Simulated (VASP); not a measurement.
Run report: SrO, geometry relaxation (part 4 of 4)

SrO (slab, 8 atoms in the cell); Kohn-Sham DFT of a periodic cell, PBE, VASP PAW PBE potentials, recommended, no spin polarisation (VASP 6.6.1); cutoff 230 eV, 8×8×1 k-mesh, Gaussian smearing of 0.03 eV. 

Geometry of the input (Å; fractional positions):
```
3.3509  -0.0000  0.0000
-0.0000  3.3509  0.0000
0.0000  0.0000  21.1084
Sr 0.0000  0.0000  0.3316
Sr 0.5000  0.5000  0.4439
Sr 1.0000  1.0000  0.5561
Sr 0.5000  0.5000  0.6684
O  0.5000  0.5000  0.3316
O  0.0000  1.0000  0.4439
O  0.5000  0.5000  0.5561
O  0.0000  1.0000  0.6684
```

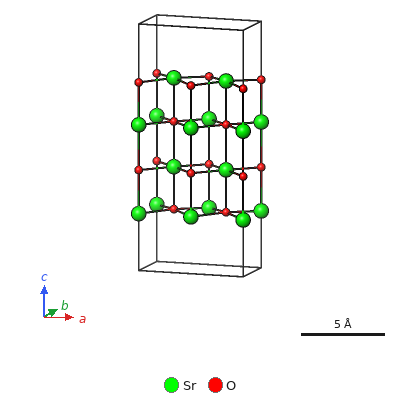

Fig. 1: The geometry at step 7, counting from 0 (ball-and-stick view of the 2 × 1 repeat of the cell, with the vacuum cut short, seen slightly off an axis).

**Parts of OUTCAR, continued**
```
  energy without entropy =      -46.81491809  energy(sigma->0) =      -46.81491809

 E-fermi :   0.1940     XC(G=0):  -6.1316

 val. band max:        0.0087404300   @ k =   0.0000   0.0000   0.0000
 cond. band min:       1.5449398525   @ k =   0.0000   0.0000   0.0000
 fundamental gap:      1.5361994225
 Fermi energy:         0.1940245704

 k-point     1 :       0.0000    0.0000    0.0000
  band No.  band energies     occupation
      1     -32.6514      2.00000
      2     -32.6508      2.00000
      3     -32.1109      2.00000
      4     -32.0124      2.00000
      5     -16.4825      2.00000
      6     -16.4379      2.00000
      7     -16.3187      2.00000
      8     -16.2676      2.00000
      9     -15.0596      2.00000
     10     -14.9012      2.00000
     11     -14.3295      2.00000
     12     -14.3184      2.00000
     13     -14.3184      2.00000
     14     -14.3156      2.00000
     15     -14.3156      2.00000
     16     -13.8720      2.00000
     17     -13.8720      2.00000
     18     -13.8667      2.00000
     19     -13.7193      2.00000
     20     -13.7193      2.00000
     21      -1.6351      2.00000
     22      -1.4836      2.00000
     23      -1.2606      2.00000
     24      -1.0889      2.00000
     25      -0.2445      2.00000
     26      -0.2445      2.00000
     27      -0.1807      2.00000
     28      -0.1807      2.00000
     29      -0.0100      2.00000
     30      -0.0100      2.00000
     31       0.0087      2.00000
     32       0.0087      2.00000
     33       1.5449      0.00000
     34       1.8075      0.00000
     35       2.9959      0.00000
     36       3.4614      0.00000
     37       3.7803      0.00000
     38       4.4151      0.00000

 k-point     2 :       0.1250    0.0000    0.0000
  band No.  band energies     occupation
      1     -32.6324      2.00000
      2     -32.6319      2.00000
      3     -32.0888      2.00000
      4     -31.9971      2.00000
      5     -16.7555      2.00000
      6     -16.7221      2.00000
      7     -16.5912      2.00000
      8     -16.5632      2.00000
      9     -15.0745      2.00000
     10     -14.9286      2.00000
     11     -14.3624      2.00000
     12     -14.2840      2.00000
     13     -14.2815      2.00000
     14     -14.0777      2.00000
     15     -13.9778      2.00000
     16     -13.8534      2.00000
     17     -13.8340      2.00000
     18     -13.6913      2.00000
     19     -13.5739      2.00000
     20     -13.4657      2.00000
     21      -1.7065      2.00000
     22      -1.6339      2.00000
     23      -1.2967      2.00000
     24      -1.1956      2.00000
     25      -0.6208      2.00000
     26      -0.6096      2.00000
     27      -0.5342      2.00000
     28      -0.4714      2.00000
     29      -0.4493      2.00000
     30      -0.3895      2.00000
     31      -0.3577      2.00000
     32      -0.2856      2.00000
     33       1.7559      0.00000
     34       2.0011      0.00000
     35       3.2188      0.00000
     36       4.0081      0.00000
     37       4.3026      0.00000
     38       4.7768      0.00000

 k-point     3 :       0.2500    0.0000    0.0000
  band No.  band energies     occupation
      1     -32.5858      2.00000
      2     -32.5855      2.00000
      3     -32.0325      2.00000
      4     -31.9615      2.00000
      5     -17.2838      2.00000
      6     -17.2833      2.00000
      7     -17.1325      2.00000
      8     -17.1072      2.00000
      9     -15.0056      2.00000
     10     -14.9061      2.00000
     11     -14.3295      2.00000
     12     -14.1993      2.00000
     13     -14.1977      2.00000
     14     -14.0042      2.00000
     15     -13.7376      2.00000
     16     -13.6248      2.00000
     17     -13.4525      2.00000
     18     -13.4418      2.00000
     19     -13.0885      2.00000
     20     -12.9991      2.00000
     21      -1.9124      2.00000
     22      -1.8717      2.00000
     23      -1.6781      2.00000
     24      -1.5005      2.00000
     25      -1.4096      2.00000
     26      -1.3203      2.00000
     27      -1.2663      2.00000
     28      -1.1374      2.00000
     29      -1.1077      2.00000
     30      -1.0982      2.00000
     31      -0.9874      2.00000
     32      -0.9525      2.00000
     33       2.3613      0.00000
     34       2.5672      0.00000
     35       3.8445      0.00000
     36       5.3294      0.00000
     37       5.3990      0.00000
     38       5.5974      0.00000

 k-point     4 :       0.3750    0.0000    0.0000
  band No.  band energies     occupation
      1     -32.5384      2.00000
      2     -32.5384      2.00000
      3     -31.9698      2.00000
      4     -31.9308      2.00000
      5     -17.7335      2.00000
      6     -17.7320      2.00000
      7     -17.5699      2.00000
      8     -17.5498      2.00000
      9     -14.8942      2.00000
     10     -14.8483      2.00000
     11     -14.2580      2.00000
     12     -14.1108      2.00000
     13     -14.1103      2.00000
     14     -14.0658      2.00000
     15     -13.6279      2.00000
     16     -13.5647      2.00000
     17     -13.0440      2.00000
     18     -13.0434      2.00000
     19     -12.6912      2.00000
     20     -12.6354      2.00000
     21      -2.4278      2.00000
     22      -2.3877      2.00000
     23      -2.2307      2.00000
     24      -2.2167      2.00000
     25      -1.7558      2.00000
     26      -1.6761      2.00000
     27      -1.6555      2.00000
     28      -1.6545      2.00000
     29      -1.5671      2.00000
     30      -1.5496      2.00000
     31      -1.5226      2.00000
     32      -1.4221      2.00000
     33       3.3211      0.00000
     34       3.4892      0.00000
     35       4.8285      0.00000
     36       5.8845      0.00000
     37       5.9726      0.00000
     38       6.1921      0.00000

 k-point     5 :       0.5000    0.0000    0.0000
  band No.  band energies     occupation
      1     -32.5185      2.00000
      2     -32.5185      2.00000
      3     -31.9307      2.00000
      4     -31.9307      2.00000
      5     -17.9006      2.00000
      6     -17.9006      2.00000
      7     -17.7249      2.00000
      8     -17.7249      2.00000
      9     -14.8302      2.00000
     10     -14.8302      2.00000
     11     -14.1625      2.00000
     12     -14.1625      2.00000
     13     -14.0732      2.00000
     14     -14.0732      2.00000
     15     -13.5603      2.00000
     16     -13.5603      2.00000
     17     -12.8916      2.00000
     18     -12.8916      2.00000
     19     -12.5195      2.00000
     20     -12.5195      2.00000
     21      -2.6549      2.00000
     22      -2.6549      2.00000
     23      -2.5063      2.00000
     24      -2.5063      2.00000
     25      -1.8883      2.00000
     26      -1.8883      2.00000
     27      -1.7803      2.00000
     28      -1.7803      2.00000
     29      -1.7668      2.00000
     30      -1.7668      2.00000
     31      -1.5722      2.00000
     32      -1.5722      2.00000
     33       4.4496      0.00000
     34       4.4496      0.00000
     35       4.8919      0.00000
     36       4.8919      0.00000
     37       6.1618      0.00000
     38       6.1618      0.00000

 [... the levels of 9 k-points are left out ...]

 k-point    15 :       0.5000    0.5000    0.0000
  band No.  band energies     occupation
      1     -32.4132      2.00000
      2     -32.4132      2.00000
      3     -31.8214      2.00000
      4     -31.8214      2.00000
      5     -16.5205      2.00000
      6     -16.5205      2.00000
      7     -16.4126      2.00000
      8     -16.4126      2.00000
      9     -15.2850      2.00000
     10     -15.2850      2.00000
     11     -15.2709      2.00000
     12     -15.2709      2.00000
     13     -14.8657      2.00000
     14     -14.8657      2.00000
     15     -14.6767      2.00000
     16     -14.6767      2.00000
     17     -14.6162      2.00000
     18     -14.6162      2.00000
     19     -13.9489      2.00000
     20     -13.9489      2.00000
     21      -1.3069      2.00000
     22      -1.3069      2.00000
     23      -0.9765      2.00000
     24      -0.9765      2.00000
     25      -0.3748      2.00000
     26      -0.3748      2.00000
     27      -0.3359      2.00000
     28      -0.3359      2.00000
     29      -0.1206      2.00000
     30      -0.1206      2.00000
     31      -0.0427      2.00000
     32      -0.0427      2.00000
     33       3.3730      0.00000
     34       3.3730      0.00000
     35       4.3250      0.00000
     36       4.3250      0.00000
     37       5.6688      0.00000
     38       5.6688      0.00000

------------------------ aborting loop because EDIFF is reached ----------------------------------------

 vacuum level on the upper side and lower side of the slab       (xc-potential included)        -0.703        -0.703

  FORCE on cell =-STRESS in cart. coord.  units (eV):
  Direction    XX          YY          ZZ          XY          YZ          ZX
  --------------------------------------------------------------------------------------
  -------------------------------------------------------------------------------------
  Total      -33.0003810    -33.0003810    -51.6391358      0.0000000     -0.0000000      0.0000000
  in kB     -223.0724160   -223.0724160   -349.0646597      0.0000000     -0.0000000      0.0000000
  external PRESSURE =    -265.0698306 kB  Pullay stress =       0.0000000 kB

 VOLUME and BASIS-vectors are now :
 -----------------------------------------------------------------------------
  energy-cutoff  :      230.00
  volume of cell :      237.02
      direct lattice vectors                 reciprocal lattice vectors
     3.350922480  0.000000000  0.000000000     0.298425286  0.000000000  0.000000000
     0.000000000  3.350922480  0.000000000     0.000000000  0.298425286  0.000000000
     0.000000000  0.000000000 21.108380000     0.000000000  0.000000000  0.047374550

 POSITION                                       TOTAL-FORCE (eV/Angst)
 -----------------------------------------------------------------------------------
      3.35092      0.00000      6.43026         0.000000      0.000000     -0.009872
      1.67546      1.67546      9.18330        -0.000000      0.000000      0.001243
      3.35092      0.00000     11.92508         0.000000     -0.000000     -0.001243
      1.67546      1.67546     14.67812        -0.000000      0.000000      0.009872
      1.67546      1.67546      6.53371         0.000000     -0.000000     -0.001019
      0.00000      3.35092      9.16159         0.000000      0.000000     -0.007959
      1.67546      1.67546     11.94679         0.000000     -0.000000      0.007959
      0.00000      3.35092     14.57467         0.000000      0.000000      0.001019
 -----------------------------------------------------------------------------------
    total drift:                                0.000000      0.000000      0.000000

  FREE ENERGIE OF THE ION-ELECTRON SYSTEM (eV)
  ---------------------------------------------------
  free  energy   TOTEN  =       -46.8149180925 eV

  energy  without entropy=      -46.8149180925  energy(sigma->0) =      -46.81491809

 reached required accuracy - stopping structural energy minimisation

 vacuum level on the upper side and lower side of the slab         2.062         2.062
```

**CONTCAR**
```
SrO
   1.00000000000000
     3.3509224799999999    0.0000000000000000    0.0000000000000000
     0.0000000000000000    3.3509224799999999    0.0000000000000000
     0.0000000000000000    0.0000000000000000   21.1083800000000004
  Sr              O
     4     4
Direct
     1.0000000000000000    0.0000000000000000    0.3046308775015082
     0.5000000000000000    0.5000000000000000    0.4350548038458951
     1.0000000000000000    0.0000000000000000    0.5649451961541050
     0.5000000000000000    0.5000000000000000    0.6953691224984917
     0.5000000000000000    0.5000000000000000    0.3095315323539432
     0.0000000000000000    1.0000000000000000    0.4340263739087599
     0.5000000000000000    0.5000000000000000    0.5659736260912402
     0.0000000000000000    1.0000000000000000    0.6904684676460568

  0.00000000E+00  0.00000000E+00  0.00000000E+00
  0.00000000E+00  0.00000000E+00  0.00000000E+00
  0.00000000E+00  0.00000000E+00  0.00000000E+00
  0.00000000E+00  0.00000000E+00  0.00000000E+00
  0.00000000E+00  0.00000000E+00  0.00000000E+00
  0.00000000E+00  0.00000000E+00  0.00000000E+00
  0.00000000E+00  0.00000000E+00  0.00000000E+00
  0.00000000E+00  0.00000000E+00  0.00000000E+00
```

**Trajectory as extended XYZ (Å, eV, eV/Å), 12 of the 13 frames kept, from step=0 to step=12**
```
8
Lattice="3.3509 0.0000 0.0000 0.0000 3.3509 0.0000 0.0000 0.0000 21.1084" Properties=species:S:1:pos:R:3:forces:R:3 step=0 energy=-45.56321
Sr    0.0000    0.0000    7.0000    0.0000   0.0000  -2.0989
Sr    1.6755    1.6755    9.3695    0.0000   0.0000  -0.2116
Sr    0.0000    0.0000   11.7389    0.0000   0.0000   0.2116
Sr    1.6755    1.6755   14.1084    0.0000   0.0000   2.0989
O     1.6755    1.6755    7.0000    0.0000   0.0000  -0.4870
O     0.0000    0.0000    9.3695    0.0000   0.0000  -0.3215
O     1.6755    1.6755   11.7389    0.0000   0.0000   0.3215
O     0.0000    0.0000   14.1084    0.0000   0.0000   0.4870
8
Lattice="3.3509 0.0000 0.0000 0.0000 3.3509 0.0000 0.0000 0.0000 21.1084" Properties=species:S:1:pos:R:3:forces:R:3 step=1 energy=-45.94402
Sr    0.0000    0.0000    6.8987    0.0000   0.0000  -1.2347
Sr    1.6755    1.6755    9.3593    0.0000   0.0000  -0.2360
Sr    0.0000    0.0000   11.7491    0.0000   0.0000   0.2360
Sr    1.6755    1.6755   14.2096    0.0000   0.0000   1.2347
O     1.6755    1.6755    6.9765    0.0000   0.0000  -0.6932
O     0.0000    3.3509    9.3539    0.0000   0.0000  -0.5690
O     1.6755    1.6755   11.7544    0.0000   0.0000   0.5690
O     0.0000    0.0000   14.1319    0.0000   0.0000   0.6932
8
Lattice="3.3509 0.0000 0.0000 0.0000 3.3509 0.0000 0.0000 0.0000 21.1084" Properties=species:S:1:pos:R:3:forces:R:3 step=2 energy=-46.29777
Sr    0.0000    0.0000    6.7022    0.0000   0.0000   0.0452
Sr    1.6755    1.6755    9.3394    0.0000   0.0000  -0.3247
Sr    0.0000    0.0000   11.7690    0.0000   0.0000   0.3247
Sr    1.6755    1.6755   14.4062    0.0000   0.0000  -0.0452
O     1.6755    1.6755    6.9309    0.0000   0.0000  -1.1017
O     0.0000    0.0000    9.3238    0.0000   0.0000  -0.7189
O     1.6755    1.6755   11.7845    0.0000   0.0000   0.7189
O     0.0000    0.0000   14.1775    0.0000   0.0000   1.1017
8
Lattice="3.3509 0.0000 0.0000 0.0000 3.3509 0.0000 0.0000 0.0000 21.1084" Properties=species:S:1:pos:R:3:forces:R:3 step=3 energy=-46.32254
Sr    0.0000    0.0000    6.6419    0.0000   0.0000   0.3685
Sr    1.6755    1.6755    9.3334    0.0000   0.0000  -0.3577
Sr    0.0000    0.0000   11.7750    0.0000   0.0000   0.3577
Sr    1.6755    1.6755   14.4664    0.0000   0.0000  -0.3685
O     1.6755    1.6755    6.9169    0.0000   0.0000  -1.2331
O     0.0000    3.3509    9.3146    0.0000   0.0000  -0.7088
O     1.6755    1.6755   11.7938    0.0000   0.0000   0.7088
O     0.0000    0.0000   14.1915    0.0000   0.0000   1.2331
8
Lattice="3.3509 0.0000 0.0000 0.0000 3.3509 0.0000 0.0000 0.0000 21.1084" Properties=species:S:1:pos:R:3:forces:R:3 step=4 energy=-46.59072
Sr    0.0000    3.3509    6.6000    0.0000   0.0000   0.1491
Sr    1.6755    1.6755    9.3004    0.0000   0.0000  -0.3499
Sr    0.0000    0.0000   11.8080    0.0000   0.0000   0.3499
Sr    1.6755    1.6755   14.5083    0.0000   0.0000  -0.1491
O     1.6755    1.6755    6.8113    0.0000   0.0000  -0.7240
O     0.0000    0.0000    9.2525    0.0000   0.0000  -0.2909
O     1.6755    1.6755   11.8558    0.0000   0.0000   0.2909
O     0.0000    0.0000   14.2971    0.0000   0.0000   0.7240
8
Lattice="3.3509 0.0000 0.0000 0.0000 3.3509 0.0000 0.0000 0.0000 21.1084" Properties=species:S:1:pos:R:3:forces:R:3 step=5 energy=-46.76397
Sr    0.0000    0.0000    6.5194    0.0000   0.0000  -0.2775
Sr    1.6755    1.6755    9.2370    0.0000   0.0000  -0.3876
Sr    0.0000    0.0000   11.8714    0.0000   0.0000   0.3876
Sr    1.6755    1.6755   14.5890    0.0000   0.0000   0.2775
O     1.6755    1.6755    6.6079    0.0000   0.0000   0.0482
O     0.0000    3.3509    9.1330    0.0000   0.0000   0.3535
O     1.6755    1.6755   11.9754    0.0000   0.0000  -0.3535
O     0.0000    0.0000   14.5004    0.0000   0.0000  -0.0482
8
Lattice="3.3509 0.0000 0.0000 0.0000 3.3509 0.0000 0.0000 0.0000 21.1084" Properties=species:S:1:pos:R:3:forces:R:3 step=7 energy=-46.80633
Sr    0.0000    0.0000    6.4646    0.0000   0.0000  -0.1342
Sr    1.6755    1.6755    9.1726    0.0000   0.0000   0.1601
Sr    0.0000    3.3509   11.9358    0.0000   0.0000  -0.1601
Sr    1.6755    1.6755   14.6438    0.0000   0.0000   0.1342
O     1.6755    1.6755    6.5639    0.0000   0.0000  -0.0497
O     0.0000    3.3509    9.1480    0.0000   0.0000   0.0527
O     1.6755    1.6755   11.9604    0.0000   0.0000  -0.0527
O     0.0000    0.0000   14.5445    0.0000   0.0000   0.0497
8
Lattice="3.3509 0.0000 0.0000 0.0000 3.3509 0.0000 0.0000 0.0000 21.1084" Properties=species:S:1:pos:R:3:forces:R:3 step=8 energy=-46.81324
Sr    3.3509    3.3509    6.4429    0.0000   0.0000  -0.0288
Sr    1.6755    1.6755    9.1808    0.0000   0.0000   0.0563
Sr    0.0000    0.0000   11.9276    0.0000   0.0000  -0.0563
Sr    1.6755    1.6755   14.6654    0.0000   0.0000   0.0288
O     1.6755    1.6755    6.5526    0.0000   0.0000  -0.0521
O     0.0000    0.0000    9.1556    0.0000   0.0000   0.0185
O     1.6755    1.6755   11.9528    0.0000   0.0000  -0.0185
O     0.0000    0.0000   14.5558    0.0000   0.0000   0.0521
8
Lattice="3.3509 0.0000 0.0000 0.0000 3.3509 0.0000 0.0000 0.0000 21.1084" Properties=species:S:1:pos:R:3:forces:R:3 step=9 energy=-46.81425
Sr    0.0000    0.0000    6.4299    0.0000   0.0000   0.0294
Sr    1.6755    1.6755    9.1857    0.0000   0.0000  -0.0047
Sr    0.0000    3.3509   11.9227    0.0000   0.0000   0.0047
Sr    1.6755    1.6755   14.6784    0.0000   0.0000  -0.0294
O     1.6755    1.6755    6.5458    0.0000   0.0000  -0.0535
O     0.0000    0.0000    9.1601    0.0000   0.0000  -0.0004
O     1.6755    1.6755   11.9482    0.0000   0.0000   0.0004
O     0.0000    0.0000   14.5625    0.0000   0.0000   0.0535
8
Lattice="3.3509 0.0000 0.0000 0.0000 3.3509 0.0000 0.0000 0.0000 21.1084" Properties=species:S:1:pos:R:3:forces:R:3 step=10 energy=-46.81480
Sr    3.3509    3.3509    6.4305    0.0000   0.0000   0.0043
Sr    1.6755    1.6755    9.1862    0.0000   0.0000  -0.0199
Sr    0.0000    0.0000   11.9222    0.0000   0.0000   0.0199
Sr    1.6755    1.6755   14.6778    0.0000   0.0000  -0.0043
O     1.6755    1.6755    6.5380    0.0000   0.0000  -0.0156
O     0.0000    3.3509    9.1611    0.0000   0.0000  -0.0002
O     1.6755    1.6755   11.9473    0.0000   0.0000   0.0002
O     0.0000    0.0000   14.5704    0.0000   0.0000   0.0156
8
Lattice="3.3509 0.0000 0.0000 0.0000 3.3509 0.0000 0.0000 0.0000 21.1084" Properties=species:S:1:pos:R:3:forces:R:3 step=11 energy=-46.81483
Sr    0.0000    0.0000    6.4308    0.0000   0.0000  -0.0047
Sr    1.6755    1.6755    9.1864    0.0000   0.0000  -0.0250
Sr    0.0000    3.3509   11.9220    0.0000   0.0000   0.0250
Sr    1.6755    1.6755   14.6776    0.0000   0.0000   0.0047
O     1.6755    1.6755    6.5352    0.0000   0.0000  -0.0019
O     0.0000    0.0000    9.1614    0.0000   0.0000  -0.0001
O     1.6755    1.6755   11.9469    0.0000   0.0000   0.0001
O     0.0000    0.0000   14.5732    0.0000   0.0000   0.0019
8
Lattice="3.3509 0.0000 0.0000 0.0000 3.3509 0.0000 0.0000 0.0000 21.1084" Properties=species:S:1:pos:R:3:forces:R:3 step=12 energy=-46.81492
Sr    3.3509    0.0000    6.4303    0.0000   0.0000  -0.0099
Sr    1.6755    1.6755    9.1833    0.0000   0.0000   0.0012
Sr    3.3509    0.0000   11.9251    0.0000   0.0000  -0.0012
Sr    1.6755    1.6755   14.6781    0.0000   0.0000   0.0099
O     1.6755    1.6755    6.5337    0.0000   0.0000  -0.0010
O     0.0000    3.3509    9.1616    0.0000   0.0000  -0.0080
O     1.6755    1.6755   11.9468    0.0000   0.0000   0.0080
O     0.0000    3.3509   14.5747    0.0000   0.0000   0.0010
```

**Results in brief**

| quantity | value |
| --- | --- |
| outcome | converged |
| electrons treated | 64 |
| free energy | −46.8149 eV |
| Fermi energy | 0.194 eV |
| gap on the k-point mesh | 1.54 eV |
| final volume | 237.02 Å³ |
| largest force (length of the vector) at the end | 0.010 eV/Å |
| wall time | 2.8 min (CPU time 5.6 min) |
| peak memory | 0.17 GiB |

Hardware used: 2 MPI ranks of AMD EPYC 9R45 (Zen 5). The host was shared with other jobs.

Follow-up:

There is a fault in the input of the VASP run above. ENCUT = 230 eV lies below the default cutoff (ENMAX) of the O potential. An incomplete basis shows most in the stress, where it acts as a false pressure (Pulay stress), and so also in a relaxed cell. The usual choice for stresses is about 1.3 times the largest ENMAX.

The run was repeated with this line in the INCAR, and nothing else changed:

```
ENCUT = 520
```

|  | first run | second run |
| --- | --- | --- |
| pressure (GPa) | -26.51 | 9.80 |
| gap on the k mesh (eV) | 1.54 | 1.46 |

With the change the pressure rises by 36.31 GPa and the gap falls by 0.08 eV. As far as this setting goes, the second run's values are the better ones. The other settings and the input cell are as before, and weren't tested.

Both runs used VASP 6.6.1, the later one in a build with local bug fixes that don't change this comparison. The second took 29 min on one core of an Intel Xeon Platinum 8259CL, on a shared host.

The run was launched with:

```sh
cat potpaw_PBE.64/Sr_sv/POTCAR potpaw_PBE.64/O/POTCAR > POTCAR
mpirun -np 2 vasp_std > vasp.out
```
